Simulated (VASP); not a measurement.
Run report: BiB5, geometry relaxation (part 2 of 2)

BiB5 (P6/mmm, 6 atoms in the cell); Kohn-Sham DFT of a periodic cell, PBE, VASP PAW PBE potentials, recommended, no spin polarisation (VASP 6.6.1); cutoff 600 eV, 9×9×12 k-mesh, Gaussian smearing of 0.1 eV. The structure was made by swapping elements on the sites of another compound; it need not be a known phase. It belongs to a series of runs on one base structure; here: species swapped into the SrPd5 type (P6/mmm, No. 191).

Geometry of the input (Å; fractional positions):
```
4.7952  0.0000  0.0000
-2.3976  4.1528  0.0000
0.0000  0.0000  2.9780
B  0.6667  0.3333  0.0000
B  0.5000  0.0000  0.5000
B  0.5000  0.5000  0.5000
B  -0.0000  0.5000  0.5000
B  0.3333  0.6667  0.0000
Bi 0.0000  0.0000  0.0000
```

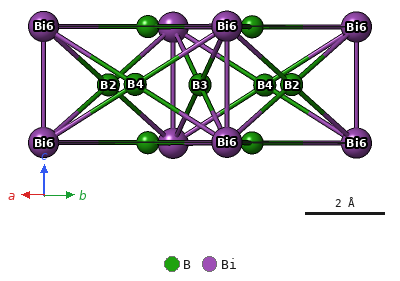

Fig. 1: The geometry at step 2, counting from 0 (ball-and-stick view of the cell of the calculation, seen at an oblique angle; atoms are numbered from 1 in the order of the input).

**Parts of OUTCAR, continued**
```
 -----------------------------------------------------------------------------------
      2.39759      1.38425      0.00000        -0.000000      0.000000      0.000000
      2.39759      0.00000      1.48901         0.000000      0.000000      0.000000
      1.19880      2.07638      1.48901         0.000000      0.000000      0.000000
     -1.19880      2.07638      1.48901         0.000000      0.000000      0.000000
     -0.00000      2.76850      0.00000         0.000000      0.000000     -0.000000
      0.00000      0.00000      0.00000         0.000000      0.000000      0.000000
 -----------------------------------------------------------------------------------
    total drift:                                0.000000     -0.000000      0.000000

  FREE ENERGIE OF THE ION-ELECTRON SYSTEM (eV)
  ---------------------------------------------------
  free  energy   TOTEN  =       -28.3198122694 eV

  energy  without entropy=      -28.3139440002  energy(sigma->0) =      -28.31687813

--------------------------------------- Ionic step        2  -------------------------------------------

 number of electron      29.9999997 magnetization

------------------------ aborting loop because EDIFF is reached ----------------------------------------

  FORCE on cell =-STRESS in cart. coord.  units (eV):
  Direction    XX          YY          ZZ          XY          YZ          ZX
  --------------------------------------------------------------------------------------
  -------------------------------------------------------------------------------------
  Total       -0.0700558     -0.0700558      0.8077474      0.0000000      0.0000000      0.0000000
  in kB       -1.9011532     -1.9011532     21.9204072      0.0000000      0.0000000      0.0000000
  external PRESSURE =       6.0393669 kB  Pullay stress =       0.0000000 kB

 VOLUME and BASIS-vectors are now :
 -----------------------------------------------------------------------------
  energy-cutoff  :      600.00
  volume of cell :       59.04
      direct lattice vectors                 reciprocal lattice vectors
     4.808788120  0.000000000  0.000000000     0.207952602  0.120061490 -0.000000000
    -2.404394060  4.164532674  0.000000000     0.000000000  0.240122981 -0.000000000
     0.000000000  0.000000000  2.948055084     0.000000000  0.000000000  0.339206688

 POSITION                                       TOTAL-FORCE (eV/Angst)
 -----------------------------------------------------------------------------------
      2.40439      1.38818      0.00000         0.000000     -0.000000     -0.000000
      2.40439      0.00000      1.47403         0.000000      0.000000      0.000000
      1.20220      2.08227      1.47403         0.000000     -0.000000      0.000000
     -1.20220      2.08227      1.47403         0.000000     -0.000000      0.000000
     -0.00000      2.77636      2.94806        -0.000000      0.000000      0.000000
      0.00000      0.00000      0.00000         0.000000      0.000000      0.000000
 -----------------------------------------------------------------------------------
    total drift:                                0.000000      0.000000      0.000000

  FREE ENERGIE OF THE ION-ELECTRON SYSTEM (eV)
  ---------------------------------------------------
  free  energy   TOTEN  =       -28.3228709593 eV

  energy  without entropy=      -28.3173213603  energy(sigma->0) =      -28.32009616

--------------------------------------- Ionic step        3  -------------------------------------------

 number of electron      29.9999998 magnetization

------------------------ aborting loop because EDIFF is reached ----------------------------------------

  FORCE on cell =-STRESS in cart. coord.  units (eV):
  Direction    XX          YY          ZZ          XY          YZ          ZX
  --------------------------------------------------------------------------------------
  -------------------------------------------------------------------------------------
  Total        0.0819361      0.0819361      0.0543393      0.0000000     -0.0000000      0.0000000
  in kB        2.2198836      2.2198836      1.4722056      0.0000000     -0.0000000      0.0000000
  external PRESSURE =       1.9706576 kB  Pullay stress =       0.0000000 kB

 VOLUME and BASIS-vectors are now :
 -----------------------------------------------------------------------------
  energy-cutoff  :      600.00
  volume of cell :       59.14
      direct lattice vectors                 reciprocal lattice vectors
     4.803771783  0.000000000  0.000000000     0.208169756  0.120186865 -0.000000000
    -2.401885892  4.160188398  0.000000000     0.000000000  0.240373729 -0.000000000
     0.000000000  0.000000000  2.959105200     0.000000000  0.000000000  0.337939996

 POSITION                                       TOTAL-FORCE (eV/Angst)
 -----------------------------------------------------------------------------------
      2.40189      1.38673      0.00000        -0.000000      0.000000      0.000000
      2.40189      0.00000      1.47955        -0.000000     -0.000000      0.000000
      1.20094      2.08009      1.47955        -0.000000     -0.000000      0.000000
     -1.20094      2.08009      1.47955        -0.000000     -0.000000      0.000000
     -0.00000      2.77346      0.00000         0.000000     -0.000000     -0.000000
      0.00000      0.00000      0.00000        -0.000000     -0.000000      0.000000
 -----------------------------------------------------------------------------------
    total drift:                                0.000000     -0.000000      0.000000

  FREE ENERGIE OF THE ION-ELECTRON SYSTEM (eV)
  ---------------------------------------------------
  free  energy   TOTEN  =       -28.3244531719 eV

  energy  without entropy=      -28.3191812055  energy(sigma->0) =      -28.32181719

--------------------------------------- Ionic step        4  -------------------------------------------

 number of electron      29.9999998 magnetization

------------------------ aborting loop because EDIFF is reached ----------------------------------------

  FORCE on cell =-STRESS in cart. coord.  units (eV):
  Direction    XX          YY          ZZ          XY          YZ          ZX
  --------------------------------------------------------------------------------------
  -------------------------------------------------------------------------------------
  Total        0.0836731      0.0836731      0.0278984      0.0000000      0.0000000      0.0000000
  in kB        2.2668146      2.2668146      0.7558048      0.0000000      0.0000000      0.0000000
  external PRESSURE =       1.7631447 kB  Pullay stress =       0.0000000 kB

 VOLUME and BASIS-vectors are now :
 -----------------------------------------------------------------------------
  energy-cutoff  :      600.00
  volume of cell :       59.14
      direct lattice vectors                 reciprocal lattice vectors
     4.803600018  0.000000000  0.000000000     0.208177200  0.120191162 -0.000000000
    -2.401800009  4.160039645  0.000000000     0.000000000  0.240382325 -0.000000000
     0.000000000  0.000000000  2.959483570     0.000000000  0.000000000  0.337896791

 POSITION                                       TOTAL-FORCE (eV/Angst)
 -----------------------------------------------------------------------------------
      2.40180      1.38668      0.00000         0.000000     -0.000000     -0.000000
      2.40180      0.00000      1.47974         0.000000     -0.000000      0.000000
      1.20090      2.08002      1.47974         0.000000     -0.000000      0.000000
     -1.20090      2.08002      1.47974         0.000000     -0.000000      0.000000
     -0.00000      2.77336      0.00000        -0.000000      0.000000      0.000000
      0.00000      0.00000      0.00000         0.000000      0.000000      0.000000
 -----------------------------------------------------------------------------------
    total drift:                                0.000000     -0.000000      0.000000

  FREE ENERGIE OF THE ION-ELECTRON SYSTEM (eV)
  ---------------------------------------------------
  free  energy   TOTEN  =       -28.3244523099 eV

  energy  without entropy=      -28.3191850120  energy(sigma->0) =      -28.32181866

--------------------------------------- Ionic step        5  -------------------------------------------

 number of electron      29.9999998 magnetization

 Free energy of the ion-electron system (eV)
  ---------------------------------------------------
  ext. energy  EPLUGINS =         0.00000000
  ---------------------------------------------------
  free energy    TOTEN  =       -28.32449294 eV

  energy without entropy =      -28.31920530  energy(sigma->0) =      -28.32184912

 E-fermi :   9.3802     XC(G=0): -12.0617

 val. band max:        9.3756992130   @ k =   0.3333   0.3333   0.0833
 cond. band min:       9.4517893640   @ k =   0.2222   0.1111   0.4167
 fundamental gap:      0.0760901509
 Fermi energy:         9.3801735552

 k-point     1 :       0.0000    0.0000    0.0000
  band No.  band energies     occupation
      1     -14.6915      2.00000
      2     -14.3059      2.00000
      3     -14.3059      2.00000
      4     -14.1552      2.00000
      5     -14.1552      2.00000
      6      -6.8524      2.00000
      7       0.1815      2.00000
      8       0.2471      2.00000
      9       2.0652      2.00000
     10       2.0652      2.00000
     11       2.2864      2.00000
     12       2.2864      2.00000
     13       6.1137      2.00000
     14      12.0287      0.00000
     15      12.4143      0.00000
     16      12.6763      0.00000
     17      12.6763      0.00000
     18      12.6933      0.00000
     19      12.6933      0.00000

 k-point     2 :       0.1111    0.0000    0.0000
  band No.  band energies     occupation
      1     -14.6911      2.00000
      2     -14.3061      2.00000
      3     -14.3043      2.00000
      4     -14.1556      2.00000
      5     -14.1553      2.00000
      6      -6.7571      2.00000
      7      -0.5320      2.00000
      8      -0.0921      2.00000
      9       1.3561      2.00000
     10       2.1231      2.00000
     11       3.1715      2.00000
     12       3.6271      2.00000
     13       6.2035      2.00000
     14      11.1932      0.00000
     15      12.1577      0.00000
     16      12.4746      0.00000
     17      12.4801      0.00000
     18      12.6730      0.00000
     19      13.5845      0.00000

 k-point     3 :       0.2222   -0.0000    0.0000
  band No.  band energies     occupation
      1     -14.6901      2.00000
      2     -14.3066      2.00000
      3     -14.3002      2.00000
      4     -14.1564      2.00000
      5     -14.1555      2.00000
      6      -6.4740      2.00000
      7      -1.8268      2.00000
      8      -0.5350      2.00000
      9       0.7357      2.00000
     10       3.0160      2.00000
     11       4.3187      2.00000
     12       5.4782      2.00000
     13       6.4659      2.00000
     14      10.2002      0.00000
     15      10.9096      0.00000
     16      11.5766      0.00000
     17      12.5983      0.00000
     18      12.6649      0.00000
     19      13.8817      0.00000

 k-point     4 :       0.3333    0.0000    0.0000
  band No.  band energies     occupation
      1     -14.6889      2.00000
      2     -14.3071      2.00000
      3     -14.2956      2.00000
      4     -14.1574      2.00000
      5     -14.1558      2.00000
      6      -6.0205      2.00000
      7      -3.0318      2.00000
      8      -0.8539      2.00000
      9       0.3135      2.00000
     10       4.1951      2.00000
     11       5.6122      2.00000
     12       6.8735      2.00000
     13       7.2304      2.00000
     14       9.3105      1.67521
     15       9.6361      0.00030
     16      10.1527      0.00000
     17      12.6558      0.00000
     18      12.7587      0.00000
     19      13.9868      0.00000

 k-point     5 :       0.4444   -0.0000    0.0000
  band No.  band energies     occupation
      1     -14.6881      2.00000
      2     -14.3075      2.00000
      3     -14.2925      2.00000
      4     -14.1580      2.00000
      5     -14.1560      2.00000
      6      -5.4994      2.00000
      7      -3.9397      2.00000
      8      -1.0167      2.00000
      9       0.0999      2.00000
     10       5.4817      2.00000
     11       7.0111      2.00000
     12       7.1332      2.00000
     13       7.3207      2.00000
     14       8.6238      2.00000
     15       8.6258      2.00000
     16      10.3179      0.00000
     17      12.1541      0.00000
     18      12.6498      0.00000
     19      13.3114      0.00000

 [... the levels of 18 k-points are left out ...]

 k-point    24 :       0.3333    0.3333    0.0833
  band No.  band energies     occupation
      1     -14.6423      2.00000
      2     -14.2967      2.00000
      3     -14.2967      2.00000
      4     -14.1757      2.00000
      5     -14.1757      2.00000
      6      -4.9242      2.00000
      7      -3.3707      2.00000
      8      -3.3707      2.00000
      9       3.6878      2.00000
     10       4.2723      2.00000
     11       4.2723      2.00000
     12       7.3625      2.00000
     13       7.3625      2.00000
     14       9.3757      1.05045
     15       9.9911      0.00000
     16      11.1591      0.00000
     17      11.1591      0.00000
     18      11.9771      0.00000
     19      13.6145      0.00000

 [... further k-points ...]

------------------------ aborting loop because EDIFF is reached ----------------------------------------

  FORCE on cell =-STRESS in cart. coord.  units (eV):
  Direction    XX          YY          ZZ          XY          YZ          ZX
  --------------------------------------------------------------------------------------
  -------------------------------------------------------------------------------------
  Total       -0.0135483     -0.0135483     -0.0302236      0.0000000     -0.0000000      0.0000000
  in kB       -0.3665027     -0.3665027     -0.8175933      0.0000000     -0.0000000      0.0000000
  external PRESSURE =      -0.5168662 kB  Pullay stress =       0.0000000 kB

 VOLUME and BASIS-vectors are now :
 -----------------------------------------------------------------------------
  energy-cutoff  :      600.00
  volume of cell :       59.23
      direct lattice vectors                 reciprocal lattice vectors
     4.806520398  0.000000000  0.000000000     0.208050714  0.120118136 -0.000000000
    -2.403260199  4.162568768  0.000000000    -0.000000000  0.240236271 -0.000000000
    -0.000000000  0.000000000  2.960238508     0.000000000  0.000000000  0.337810618

 POSITION                                       TOTAL-FORCE (eV/Angst)
 -----------------------------------------------------------------------------------
      2.40326      1.38752      0.00000         0.000000     -0.000000     -0.000000
     -0.00000      4.16257      1.48012         0.000000     -0.000000     -0.000000
      1.20163      2.08128      1.48012         0.000000      0.000000     -0.000000
     -1.20163      2.08128      1.48012         0.000000      0.000000     -0.000000
     -0.00000      2.77505      0.00000        -0.000000      0.000000      0.000000
      0.00000      0.00000      0.00000         0.000000     -0.000000     -0.000000
 -----------------------------------------------------------------------------------
    total drift:                                0.000000     -0.000000      0.000000

  FREE ENERGIE OF THE ION-ELECTRON SYSTEM (eV)
  ---------------------------------------------------
  free  energy   TOTEN  =       -28.3244929372 eV

  energy  without entropy=      -28.3192052963  energy(sigma->0) =      -28.32184912

 reached required accuracy - stopping structural energy minimisation
```

**CONTCAR**
```
BiB5
   1.00000000000000
     4.8065203975629363    0.0000000000000000    0.0000000000000000
    -2.4032601987814681    4.1625687680322230    0.0000000000000000
    -0.0000000000000000    0.0000000000000000    2.9602385075968742
  B               Bi
     5     1
Direct
     0.6666666667000030    0.3333333332999970    0.0000000000000000
     0.5000000000000000    1.0000000000000000    0.5000000000000000
     0.5000000000000000    0.5000000000000000    0.5000000000000000
     0.0000000000000000    0.5000000000000000    0.5000000000000000
     0.3333333332999970    0.6666666667000030    0.0000000000000000
     0.0000000000000000    0.0000000000000000    0.0000000000000000

  0.00000000E+00  0.00000000E+00  0.00000000E+00
  0.00000000E+00  0.00000000E+00  0.00000000E+00
  0.00000000E+00  0.00000000E+00  0.00000000E+00
  0.00000000E+00  0.00000000E+00  0.00000000E+00
  0.00000000E+00  0.00000000E+00  0.00000000E+00
  0.00000000E+00  0.00000000E+00  0.00000000E+00
```

**Trajectory as extended XYZ (Å, eV, eV/Å), 5 frames, from step=0 to step=4**
```
6
Lattice="4.7952 0.0000 0.0000 -2.3976 4.1528 0.0000 0.0000 0.0000 2.9780" Properties=species:S:1:pos:R:3:forces:R:3 step=0 energy=-28.31981
B     2.3976    1.3842    0.0000    0.0000   0.0000   0.0000
B     2.3976    0.0000    1.4890    0.0000   0.0000   0.0000
B     1.1988    2.0764    1.4890    0.0000   0.0000   0.0000
B    -1.1988    2.0764    1.4890    0.0000   0.0000   0.0000
B     0.0000    2.7685    0.0000    0.0000   0.0000   0.0000
Bi    0.0000    0.0000    0.0000    0.0000   0.0000   0.0000
6
Lattice="4.8088 0.0000 0.0000 -2.4044 4.1645 0.0000 0.0000 0.0000 2.9481" Properties=species:S:1:pos:R:3:forces:R:3 step=1 energy=-28.32287
B     2.4044    1.3882    0.0000    0.0000   0.0000   0.0000
B     2.4044    0.0000    1.4740    0.0000   0.0000   0.0000
B     1.2022    2.0823    1.4740    0.0000   0.0000   0.0000
B    -1.2022    2.0823    1.4740    0.0000   0.0000   0.0000
B     0.0000    2.7764    2.9481    0.0000   0.0000   0.0000
Bi    0.0000    0.0000    0.0000    0.0000   0.0000   0.0000
6
Lattice="4.8038 0.0000 0.0000 -2.4019 4.1602 0.0000 0.0000 0.0000 2.9591" Properties=species:S:1:pos:R:3:forces:R:3 step=2 energy=-28.32445
B     2.4019    1.3867    0.0000    0.0000   0.0000   0.0000
B     2.4019    0.0000    1.4796    0.0000   0.0000   0.0000
B     1.2009    2.0801    1.4796    0.0000   0.0000   0.0000
B    -1.2009    2.0801    1.4796    0.0000   0.0000   0.0000
B     0.0000    2.7735    0.0000    0.0000   0.0000   0.0000
Bi    0.0000    0.0000    0.0000    0.0000   0.0000   0.0000
6
Lattice="4.8036 0.0000 0.0000 -2.4018 4.1600 0.0000 0.0000 0.0000 2.9595" Properties=species:S:1:pos:R:3:forces:R:3 step=3 energy=-28.32445
B     2.4018    1.3867    0.0000    0.0000   0.0000   0.0000
B     2.4018    0.0000    1.4797    0.0000   0.0000   0.0000
B     1.2009    2.0800    1.4797    0.0000   0.0000   0.0000
B    -1.2009    2.0800    1.4797    0.0000   0.0000   0.0000
B     0.0000    2.7734    0.0000    0.0000   0.0000   0.0000
Bi    0.0000    0.0000    0.0000    0.0000   0.0000   0.0000
6
Lattice="4.8065 0.0000 0.0000 -2.4033 4.1626 0.0000 -0.0000 0.0000 2.9602" Properties=species:S:1:pos:R:3:forces:R:3 step=4 energy=-28.32449
B     2.4033    1.3875    0.0000    0.0000   0.0000   0.0000
B     0.0000    4.1626    1.4801    0.0000   0.0000   0.0000
B     1.2016    2.0813    1.4801    0.0000   0.0000   0.0000
B    -1.2016    2.0813    1.4801    0.0000   0.0000   0.0000
B     0.0000    2.7750    0.0000    0.0000   0.0000   0.0000
Bi    0.0000    0.0000    0.0000    0.0000   0.0000   0.0000
```

**Summary**

| quantity | value |
| --- | --- |
| outcome | converged |
| space group (tolerance 0.01 Å) | P6/mmm (191) |
| electrons treated | 30 |
| free energy | −28.3245 eV |
| Fermi energy | 9.380 eV |
| gap on the k-point mesh | none (metallic) |
| pressure | −0.05 GPa |
| final volume | 59.23 Å³ |
| largest force (length of the vector) at the end | under 0.001 eV/Å |
| final cell | a = 4.807 Å, b = 4.807 Å, c = 2.960 Å, α = 90.00°, β = 90.00°, γ = 120.00° |
| wall time | 3.7 min |
| peak memory | 0.26 GiB |

**Notes**

Spin–orbit coupling is left out, which matters for Bi.

Hardware used: one MPI rank of Intel Xeon Platinum 8488C (Sapphire Rapids). The host was shared with other jobs.

A closer look at the VASP input:

The output of the VASP run above holds a warning:

```
Your highest band is occupied at some k-points! Unless you are
performing a calculation for an insulator or semiconductor, without
unoccupied bands, you have included TOO FEW BANDS!! Please increase
the parameter NBANDS in file INCAR to ensure that the highest band
is unoccupied at all k-points. It is always recommended to include
a few unoccupied bands to accelerate the convergence of
molecular-dynamics runs (even for insulators or semiconductors),
since the presence of unoccupied bands improves wavefunction
prediction and helps to suppress 'band-crossings'.
```

With 19 bands the highest one wasn't always empty. A run without an empty band can't tell whether further states should be occupied, and if they should, its results are off.

So the calculation was run again with this line in the INCAR, all else as before:

```
NBANDS = 27
```

The warning no longer appears.

|  | first run | second run |
| --- | --- | --- |
| energy per atom, σ → 0 (eV) | -4.7203 | -4.7203 |
| relaxed volume per atom (Å³) | 9.87 | 9.87 |
| relaxed length of the first cell vector (Å) | 4.807 | 4.807 |
| relaxed length of the third cell vector (Å) | 2.960 | 2.960 |

Here the values hardly move, which could only be known by checking.

Both runs used VASP 6.6.1, the later one in a build with local bug fixes. The second took 206 s on one core of an Intel Xeon 6975P-C, on a shared host.

The run was launched with:

```sh
cat potpaw_PBE.64/B/POTCAR potpaw_PBE.64/Bi_d/POTCAR > POTCAR
mpirun -np 1 vasp_std > vasp.out
```
